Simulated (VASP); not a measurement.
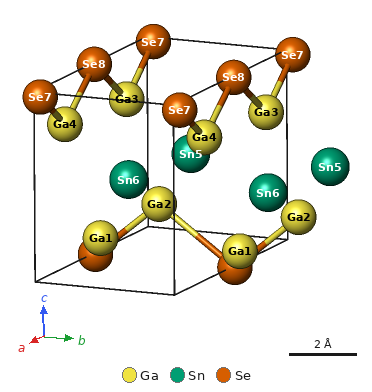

Starting structure of solid Ga₂SnSe (a generated structure, set up in P1). A ball-and-stick model of the cell of the calculation, repeated 1 × 2 × 1 with one cell outlined, seen slightly off an axis.

The run lets cell and atoms move.

Level of theory: Kohn-Sham DFT of a periodic cell, PBE, VASP PAW PBE potentials, recommended (VASP).

Input file:
```
SYSTEM = Ga2SnSe
  PREC = Normal
  ENCUT = 520
  EDIFF = 1E-5
  ISMEAR = 0
  SIGMA = 0.15
  LREAL = Auto
  LASPH = .True.
  NELM = 80
  ALGO = Fast
  ISIF = 3
  LWAVE = .False.
  LCHARG = .False.
  GGA = PE
  IBRION = 2
  NSW = 110
  EDIFFG = -0.03
  ISYM = 0
  KPAR = 4
```

Launched with:
```bash
cat potpaw_PBE.64/Ga_d/POTCAR potpaw_PBE.64/Sn_d/POTCAR potpaw_PBE.64/Se/POTCAR > POTCAR
mpirun -np 4 vasp_std > vasp.out
```

The structure:
```
Ga Sn Se
1.0
     8.99178   -0.04020    0.07311
    -0.02010    4.50153   -0.03156
     0.04741   -0.04093    5.83420
Ga Sn Se
4 2 2
Direct
  0.99314 0.46595 0.26114
  0.49274 0.48073 0.29535
  0.25013 0.05451 0.74734
  0.75583 0.02226 0.76041
  0.24910 0.51204 0.49163
  0.76740 0.48677 0.50516
  0.99721 0.04321 0.97613
  0.49223 0.02105 0.99919
```

What does the optimiser find from here?

After 45 geometry steps the energy has fallen by 92.4 meV per atom. The largest force component goes from 2 to 0.019 eV/Å. The pressure goes from 0.16 to 0.14 GPa. The largest moves relative to the cell, 0.22 Å, are those of Ga2 and Se7. Se7 goes roughly along [0 −1 1]. By element the largest moves are Se 0.22 Å, Ga 0.22 Å, Sn 0.18 Å. The drawn cell changes as follows: a 8.992 → 8.866 Å (−1.4 %), b 4.502 → 4.434 Å (−1.5 %), c 5.835 → 5.771 Å (−1.1 %), α 90.8° → 90.0°, β 89.1° → 90.1°, γ 90.5° → 90.0°; the volume changes by −3.9 %. Some distances before and after: Ga1–Se7 3.104 → 2.675 Å, Ga2–Se8 3.003 → 2.688 Å, Ga2–Sn5 2.460 → 2.624 Å, Ga1–Sn6 2.462 → 2.626 Å. Among the angles between lasting bonds that change: Se8–Ga2–Se8 104.7° → 112.4°, Ga2–Se8–Ga2 104.7° → 112.4°, Se7–Ga4–Se8 119.4° → 112.6°. The space group stays P1 (No. 1).

The end point in the same view:

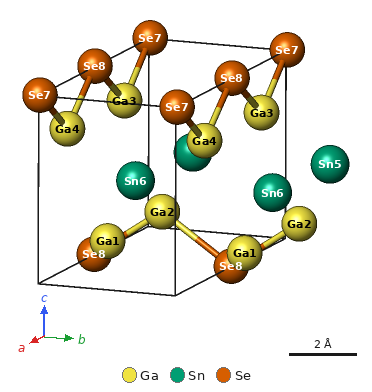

The PBE cell relaxation behind this (8 atoms in its input) took 15 min of wall time on 4 MPI ranks of Intel Xeon Platinum 8488C (Sapphire Rapids). The host was shared with other jobs, which can slow a run.

Follow-up:

There is a warning in the output of the VASP run above:

```
You have a (more or less) 'small supercell' and for smaller cells
it is recommended to use the reciprocal-space projection scheme!
The real-space optimization is not efficient for small cells and it
is also less accurate ...
Therefore, set LREAL=.FALSE. in the INCAR file.
```

LREAL = Auto evaluates the projectors on a real-space grid. That approximation is meant to save time in large cells, and LREAL = .FALSE. avoids its error.

So the calculation was run again with this line in the INCAR, all else as before:

```
LREAL = .FALSE.
```

The warning no longer appears.

|  | first run | second run |
| --- | --- | --- |
| relaxed length of the first cell vector (Å) | 8.866 | 8.883 |
| relaxed length of the second cell vector (Å) | 4.434 | 4.441 |
| relaxed length of the third cell vector (Å) | 5.771 | 5.775 |

Here the values hardly move, which could only be known by checking. The table's cell vectors are those of the input file, which needn't be the axes named or drawn above.

Both runs used VASP 6.6.1, the later one in a build with local bug fixes. The second took 42 min on one core of an Intel Xeon 6975P-C, on a shared host.
